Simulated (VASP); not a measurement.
## Geometry relaxation, with input and output: Ti (part 2 of 3)

The same run, continued: Ti (P6₃/mmc, 2 atoms in the cell); Kohn-Sham DFT of a periodic cell, PBE, VASP PAW PBE potentials, recommended, no spin polarisation (VASP 6.6.1); cutoff 250 eV, 18×18×10 k-mesh, Gaussian smearing of 0.1 eV. The structure derives from an entry of the Crystallography Open Database.

Geometry of the input (Å; fractional positions):
```
2.9109  0.0000  -0.0000
-1.4554  2.5209  -0.0000
-0.0000  -0.0000  4.6228
Ti 0.3333  0.6667  0.2500
Ti 0.6667  0.3333  0.7500
```

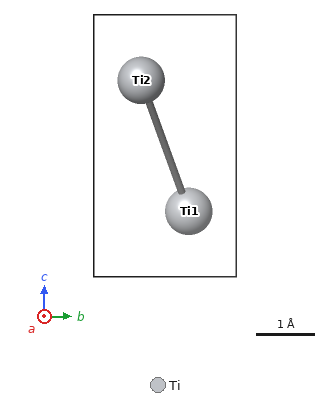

The geometry at step 1, counting from 0 (ball-and-stick view of the cell of the calculation, along the a axis; atoms are numbered from 1 in the order of the input).

**Parts of OUTCAR, continued**
```
  FORCE on cell =-STRESS in cart. coord.  units (eV):
  Direction    XX          YY          ZZ          XY          YZ          ZX
  --------------------------------------------------------------------------------------
  -------------------------------------------------------------------------------------
  Total       -0.2758383     -0.2758383     -0.2531757      0.0000000      0.0000000      0.0000000
  in kB      -13.0280511    -13.0280511    -11.9576801      0.0000000      0.0000000      0.0000000
  external PRESSURE =     -12.6712608 kB  Pullay stress =       0.0000000 kB

 VOLUME and BASIS-vectors are now :
 -----------------------------------------------------------------------------
  energy-cutoff  :      250.00
  volume of cell :       33.92
      direct lattice vectors                 reciprocal lattice vectors
     2.910870625  0.000000000  0.000000000     0.343539830  0.198342813  0.000000000
    -1.455435312  2.520887907  0.000000000     0.000000000  0.396685627  0.000000000
     0.000000000  0.000000000  4.622844030     0.000000000  0.000000000  0.216317054

 POSITION                                       TOTAL-FORCE (eV/Angst)
 -----------------------------------------------------------------------------------
     -0.00000      1.68059      1.15571         0.000000     -0.000000      0.000000
      1.45544      0.84030      3.46713        -0.000000      0.000000      0.000000
 -----------------------------------------------------------------------------------
    total drift:                               -0.000009      0.000005     -0.000000

  FREE ENERGIE OF THE ION-ELECTRON SYSTEM (eV)
  ---------------------------------------------------
  free  energy   TOTEN  =       -15.6220475961 eV

  energy  without entropy=      -15.6129372953  energy(sigma->0) =      -15.61749245

--------------------------------------- Ionic step        2  -------------------------------------------

 number of electron      23.9999938 magnetization

------------------------ aborting loop because EDIFF is reached ----------------------------------------

  FORCE on cell =-STRESS in cart. coord.  units (eV):
  Direction    XX          YY          ZZ          XY          YZ          ZX
  --------------------------------------------------------------------------------------
  -------------------------------------------------------------------------------------
  Total        0.3989410      0.3989410      0.4022155     -0.0000000      0.0000000      0.0000000
  in kB       19.2128779     19.2128779     19.3705776     -0.0000000      0.0000000      0.0000000
  external PRESSURE =      19.2654445 kB  Pullay stress =       0.0000000 kB

 VOLUME and BASIS-vectors are now :
 -----------------------------------------------------------------------------
  energy-cutoff  :      250.00
  volume of cell :       33.27
      direct lattice vectors                 reciprocal lattice vectors
     2.891502898  0.000000000  0.000000000     0.345840912  0.199671344 -0.000000000
    -1.445751449  2.504114964  0.000000000    -0.000000000  0.399342688 -0.000000000
     0.000000000  0.000000000  4.594612627    -0.000000000 -0.000000000  0.217646205

 POSITION                                       TOTAL-FORCE (eV/Angst)
 -----------------------------------------------------------------------------------
     -0.00000      1.66941      1.14865         0.000000     -0.000000      0.000000
      1.44575      0.83470      3.44596        -0.000000      0.000000      0.000000
 -----------------------------------------------------------------------------------
    total drift:                               -0.000009      0.000005     -0.000000

  FREE ENERGIE OF THE ION-ELECTRON SYSTEM (eV)
  ---------------------------------------------------
  free  energy   TOTEN  =       -15.6207418618 eV

  energy  without entropy=      -15.6117947045  energy(sigma->0) =      -15.61626828

--------------------------------------- Ionic step        3  -------------------------------------------

 number of electron      23.9999932 magnetization

------------------------ aborting loop because EDIFF is reached ----------------------------------------

  FORCE on cell =-STRESS in cart. coord.  units (eV):
  Direction    XX          YY          ZZ          XY          YZ          ZX
  --------------------------------------------------------------------------------------
  -------------------------------------------------------------------------------------
  Total       -0.0061191     -0.0061191      0.0083719      0.0000000      0.0000000      0.0000000
  in kB       -0.2912549     -0.2912549      0.3984844      0.0000000      0.0000000      0.0000000
  external PRESSURE =      -0.0613418 kB  Pullay stress =       0.0000000 kB

 VOLUME and BASIS-vectors are now :
 -----------------------------------------------------------------------------
  energy-cutoff  :      250.00
  volume of cell :       33.66
      direct lattice vectors                 reciprocal lattice vectors
     2.903155431  0.000000000  0.000000000     0.344452794  0.198869914 -0.000000000
    -1.451577715  2.514206353  0.000000000    -0.000000000  0.397739827 -0.000000000
     0.000000000  0.000000000  4.611597963    -0.000000000 -0.000000000  0.216844575

 POSITION                                       TOTAL-FORCE (eV/Angst)
 -----------------------------------------------------------------------------------
     -0.00000      1.67614      1.15290        -0.000000      0.000000      0.000000
      1.45158      0.83807      3.45870         0.000000     -0.000000      0.000000
 -----------------------------------------------------------------------------------
    total drift:                               -0.000009      0.000005     -0.000000

  FREE ENERGIE OF THE ION-ELECTRON SYSTEM (eV)
  ---------------------------------------------------
  free  energy   TOTEN  =       -15.6230884511 eV

  energy  without entropy=      -15.6140500890  energy(sigma->0) =      -15.61856927

--------------------------------------- Ionic step        4  -------------------------------------------

 number of electron      23.9999932 magnetization

------------------------ aborting loop because EDIFF is reached ----------------------------------------

  FORCE on cell =-STRESS in cart. coord.  units (eV):
  Direction    XX          YY          ZZ          XY          YZ          ZX
  --------------------------------------------------------------------------------------
  -------------------------------------------------------------------------------------
  Total       -0.0010478     -0.0010478      0.0132982      0.0000000      0.0000000      0.0000000
  in kB       -0.0498819     -0.0498819      0.6330667      0.0000000      0.0000000      0.0000000
  external PRESSURE =       0.1777676 kB  Pullay stress =       0.0000000 kB

 VOLUME and BASIS-vectors are now :
 -----------------------------------------------------------------------------
  energy-cutoff  :      250.00
  volume of cell :       33.66
      direct lattice vectors                 reciprocal lattice vectors
     2.903001127  0.000000000  0.000000000     0.344471103  0.198880484 -0.000000000
    -1.451500564  2.514072722  0.000000000    -0.000000000  0.397760968 -0.000000000
     0.000000000  0.000000000  4.611373041    -0.000000000 -0.000000000  0.216855152

 POSITION                                       TOTAL-FORCE (eV/Angst)
 -----------------------------------------------------------------------------------
     -0.00000      1.67605      1.15284        -0.000000     -0.000000      0.000000
      1.45150      0.83802      3.45853         0.000000      0.000000      0.000000
 -----------------------------------------------------------------------------------
    total drift:                               -0.000009      0.000005     -0.000000

  FREE ENERGIE OF THE ION-ELECTRON SYSTEM (eV)
  ---------------------------------------------------
  free  energy   TOTEN  =       -15.6230881907 eV

  energy  without entropy=      -15.6140512011  energy(sigma->0) =      -15.61856970

--------------------------------------- Ionic step        5  -------------------------------------------

 number of electron      23.9999932 magnetization

------------------------ aborting loop because EDIFF is reached ----------------------------------------

  FORCE on cell =-STRESS in cart. coord.  units (eV):
  Direction    XX          YY          ZZ          XY          YZ          ZX
  --------------------------------------------------------------------------------------
  -------------------------------------------------------------------------------------
  Total       -0.0051463     -0.0051463     -0.0021887      0.0000000      0.0000000      0.0000000
  in kB       -0.2449313     -0.2449313     -0.1041668      0.0000000      0.0000000      0.0000000
  external PRESSURE =      -0.1980098 kB  Pullay stress =       0.0000000 kB

 VOLUME and BASIS-vectors are now :
 -----------------------------------------------------------------------------
  energy-cutoff  :      250.00
  volume of cell :       33.66
      direct lattice vectors                 reciprocal lattice vectors
     2.902936466  0.000000000  0.000000000     0.344478776  0.198884914 -0.000000000
    -1.451468233  2.514016724  0.000000000    -0.000000000  0.397769828 -0.000000000
     0.000000000  0.000000000  4.612676603    -0.000000000 -0.000000000  0.216793867

 POSITION                                       TOTAL-FORCE (eV/Angst)
 -----------------------------------------------------------------------------------
     -0.00000      1.67601      1.15317         0.000000      0.000000      0.000000
      1.45147      0.83801      3.45951        -0.000000     -0.000000      0.000000
 -----------------------------------------------------------------------------------
    total drift:                               -0.000009      0.000005     -0.000000

  FREE ENERGIE OF THE ION-ELECTRON SYSTEM (eV)
  ---------------------------------------------------
  free  energy   TOTEN  =       -15.6230899995 eV

  energy  without entropy=      -15.6140514437  energy(sigma->0) =      -15.61857072

--------------------------------------- Ionic step        6  -------------------------------------------

 number of electron      23.9999932 magnetization

------------------------ aborting loop because EDIFF is reached ----------------------------------------

  FORCE on cell =-STRESS in cart. coord.  units (eV):
  Direction    XX          YY          ZZ          XY          YZ          ZX
  --------------------------------------------------------------------------------------
  -------------------------------------------------------------------------------------
  Total       -0.0050282     -0.0050282     -0.0010958      0.0000000     -0.0000000      0.0000000
  in kB       -0.2393192     -0.2393192     -0.0521560      0.0000000     -0.0000000      0.0000000
  external PRESSURE =      -0.1769314 kB  Pullay stress =       0.0000000 kB

 VOLUME and BASIS-vectors are now :
 -----------------------------------------------------------------------------
  energy-cutoff  :      250.00
  volume of cell :       33.66
      direct lattice vectors                 reciprocal lattice vectors
     2.902942468  0.000000000  0.000000000     0.344478064  0.198884503 -0.000000000
    -1.451471234  2.514021922  0.000000000    -0.000000000  0.397769006 -0.000000000
     0.000000000  0.000000000  4.612555596    -0.000000000 -0.000000000  0.216799555

 POSITION                                       TOTAL-FORCE (eV/Angst)
 -----------------------------------------------------------------------------------
     -0.00000      1.67601      1.15314        -0.000000     -0.000000      0.000000
      1.45147      0.83801      3.45942         0.000000      0.000000      0.000000
 -----------------------------------------------------------------------------------
    total drift:                               -0.000009      0.000005     -0.000000

  FREE ENERGIE OF THE ION-ELECTRON SYSTEM (eV)
  ---------------------------------------------------
  free  energy   TOTEN  =       -15.6230898303 eV

  energy  without entropy=      -15.6140514454  energy(sigma->0) =      -15.61857064

--------------------------------------- Ionic step        7  -------------------------------------------

 number of electron      23.9999932 magnetization

 Free energy of the ion-electron system (eV)
  ---------------------------------------------------
  ext. energy  EPLUGINS =         0.00000000
  ---------------------------------------------------
  free energy    TOTEN  =       -15.62309001 eV

  energy without entropy =      -15.61405327  energy(sigma->0) =      -15.61857164

 E-fermi :   8.7039     XC(G=0): -11.6500

 val. band max:        8.7037965301   @ k =   0.2778   0.2778   0.4000
 cond. band min:       8.7272832209   @ k =   0.1111   0.0556   0.4000
 fundamental gap:      0.0234866908
 Fermi energy:         8.7039180046

 k-point     1 :       0.0000    0.0000    0.0000
  band No.  band energies     occupation
      1     -48.0904      2.00000
      2     -47.9361      2.00000
      3     -24.7390      2.00000
      4     -24.0274      2.00000
      5     -24.0274      2.00000
      6     -23.9582      2.00000
      7     -23.9188      2.00000
      8     -23.9188      2.00000
      9       2.4963      2.00000
     10       5.9455      2.00000
     11       9.4865      0.00000
     12       9.4865      0.00000
     13       9.5169      0.00000
     14       9.5862      0.00000
     15      10.0001      0.00000
     16      10.0001      0.00000

 k-point     2 :       0.0556    0.0000    0.0000
  band No.  band energies     occupation
      1     -48.0868      2.00000
      2     -47.9340      2.00000
      3     -24.7315      2.00000
      4     -24.0433      2.00000
      5     -24.0327      2.00000
      6     -23.9613      2.00000
      7     -23.9353      2.00000
      8     -23.9208      2.00000
      9       2.5861      2.00000
     10       6.0175      2.00000
     11       9.2865      0.00000
     12       9.3350      0.00000
     13       9.5516      0.00000
     14       9.7491      0.00000
     15       9.9536      0.00000
     16      10.0576      0.00000

 k-point     3 :       0.1111    0.0000    0.0000
  band No.  band energies     occupation
      1     -48.0764      2.00000
      2     -47.9298      2.00000
      3     -24.7093      2.00000
      4     -24.0890      2.00000
      5     -24.0477      2.00000
      6     -23.9821      2.00000
      7     -23.9707      2.00000
      8     -23.9269      2.00000
      9       2.8527      2.00000
     10       6.2200      2.00000
     11       8.9099      0.00358
     12       8.9931      0.00004
     13       9.7417      0.00000
     14       9.7996      0.00000
     15       9.9837      0.00000
     16      10.1983      0.00000

 k-point     4 :       0.1667    0.0000    0.0000
  band No.  band energies     occupation
      1     -48.0599      2.00000
      2     -47.9235      2.00000
      3     -24.6739      2.00000
      4     -24.1593      2.00000
      5     -24.0700      2.00000
      6     -24.0526      2.00000
      7     -23.9864      2.00000
      8     -23.9367      2.00000
      9       3.2801      2.00000
     10       6.5103      2.00000
     11       8.4195      1.99994
     12       8.6682      1.38616
     13       9.6263      0.00000
     14      10.0113      0.00000
     15      10.0458      0.00000
     16      10.0471      0.00000

 k-point     5 :       0.2222    0.0000    0.0000
  band No.  band energies     occupation
      1     -48.0390      2.00000
      2     -47.9161      2.00000
      3     -24.6277      2.00000
      4     -24.2460      2.00000
      5     -24.1368      2.00000
      6     -24.0965      2.00000
      7     -24.0084      2.00000
      8     -23.9495      2.00000
      9       3.8369      2.00000
     10       6.7995      2.00000
     11       7.9511      2.00000
     12       8.3712      2.00000
     13       9.4707      0.00000
     14       9.8060      0.00000
     15       9.8842      0.00000
     16      10.4513      0.00000

 [... the levels of 18 k-points are left out ...]

 k-point    24 :       0.3889    0.1111    0.0000
  band No.  band energies     occupation
      1     -47.9549      2.00000
      2     -47.9039      2.00000
      3     -24.5264      2.00000
      4     -24.4008      2.00000
      5     -24.3970      2.00000
      6     -24.2135      2.00000
      7     -24.1476      2.00000
      8     -24.0368      2.00000
      9       6.3272      2.00000
     10       6.7584      2.00000
     11       6.8500      2.00000
     12       7.9372      2.00000
     13       9.0770      0.00000
     14       9.3462      0.00000
     15       9.8960      0.00000
     16      11.9342      0.00000

 [... further k-points ...]

------------------------ aborting loop because EDIFF is reached ----------------------------------------

  FORCE on cell =-STRESS in cart. coord.  units (eV):
  Direction    XX          YY          ZZ          XY          YZ          ZX
  --------------------------------------------------------------------------------------
  -------------------------------------------------------------------------------------
  Total        0.0023860      0.0023860      0.0000414     -0.0000000      0.0000000      0.0000000
  in kB        0.1135778      0.1135778      0.0019692     -0.0000000      0.0000000      0.0000000
  external PRESSURE =       0.0763750 kB  Pullay stress =       0.0000000 kB

 VOLUME and BASIS-vectors are now :
 -----------------------------------------------------------------------------
  energy-cutoff  :      250.00
  volume of cell :       33.66
      direct lattice vectors                 reciprocal lattice vectors
     2.902618164  0.000000000  0.000000000     0.344516551  0.198906724 -0.000000000
    -1.451309082  2.513741067 -0.000000000    -0.000000000  0.397813448 -0.000000000
     0.000000000  0.000000000  4.612848995    -0.000000000 -0.000000000  0.216785765

 POSITION                                       TOTAL-FORCE (eV/Angst)
 -----------------------------------------------------------------------------------
     -0.00000      1.67583      1.15321        -0.000000     -0.000000      0.000000
      1.45131      0.83791      3.45964         0.000000      0.000000      0.000000
 -----------------------------------------------------------------------------------
    total drift:                               -0.000009      0.000005     -0.000000

  FREE ENERGIE OF THE ION-ELECTRON SYSTEM (eV)
  ---------------------------------------------------
  free  energy   TOTEN  =       -15.6230900150 eV

  energy  without entropy=      -15.6140532706  energy(sigma->0) =      -15.61857164

 reached required accuracy - stopping structural energy minimisation
```

**CONTCAR**
```
Ti
   1.00000000000000
     2.9026181644282136    0.0000000000001636    0.0000000000000000
    -1.4513090822638233    2.5137410667969204   -0.0000000000000000
     0.0000000000000000    0.0000000000000000    4.6128489947801512
  Ti
     2
Direct
     0.3333333300000021    0.6666666699999979    0.2500000000000000
     0.6666666699999979    0.3333333300000021    0.7500000000000000

  0.00000000E+00  0.00000000E+00  0.00000000E+00
  0.00000000E+00  0.00000000E+00  0.00000000E+00
```

**Trajectory as extended XYZ (Å, eV, eV/Å), 7 frames, from step=0 to step=6**
```
2
Lattice="2.9109 0.0000 0.0000 -1.4554 2.5209 0.0000 0.0000 0.0000 4.6228" Properties=species:S:1:pos:R:3:forces:R:3 step=0 energy=-15.62205
Ti    0.0000    1.6806    1.1557    0.0000   0.0000   0.0000
Ti    1.4554    0.8403    3.4671    0.0000   0.0000   0.0000
2
Lattice="2.8915 0.0000 0.0000 -1.4458 2.5041 0.0000 0.0000 0.0000 4.5946" Properties=species:S:1:pos:R:3:forces:R:3 step=1 energy=-15.62074
Ti    0.0000    1.6694    1.1487    0.0000   0.0000   0.0000
Ti    1.4458    0.8347    3.4460    0.0000   0.0000   0.0000
2
Lattice="2.9032 0.0000 0.0000 -1.4516 2.5142 0.0000 0.0000 0.0000 4.6116" Properties=species:S:1:pos:R:3:forces:R:3 step=2 energy=-15.62309
Ti    0.0000    1.6761    1.1529    0.0000   0.0000   0.0000
Ti    1.4516    0.8381    3.4587    0.0000   0.0000   0.0000
```

(Continued in part 3 of 3.)

Time and hardware: the PBE cell relaxation behind this (2 atoms in its input) took 2.3 min on one MPI rank of Intel Xeon Platinum 8259CL (Skylake/Cascade Lake). Command: `mpirun -np 1 vasp_std > vasp.out`. The host was shared with other jobs, which can slow a run.

Checking the settings:

There is a fault in the input of the VASP run above. ENCUT = 250 eV lies below the default cutoff (ENMAX) of the Ti_sv potential. An incomplete basis shows most in the stress, where it acts as a false pressure (Pulay stress), and so also in a relaxed cell. The usual choice for stresses is about 1.3 times the largest ENMAX.

So the calculation was run again with this line in the INCAR, all else as before:

```
ENCUT = 360
```

|  | first run | second run |
| --- | --- | --- |
| relaxed volume per atom (Å³) | 16.83 | 17.22 |
| relaxed length of the first cell vector (Å) | 2.903 | 2.929 |
| relaxed length of the third cell vector (Å) | 4.613 | 4.637 |

With the change the relaxed volume per atom grows by 0.39 Å³ (2.3 %). As far as this setting goes, the second run's values are the better ones. The other settings and the input cell are as before, and weren't tested.

Both runs used VASP 6.6.1, the later one in a build with local bug fixes that don't change this comparison. The second took 135 s on one core of an Intel Xeon 6975P-C, on a shared host.
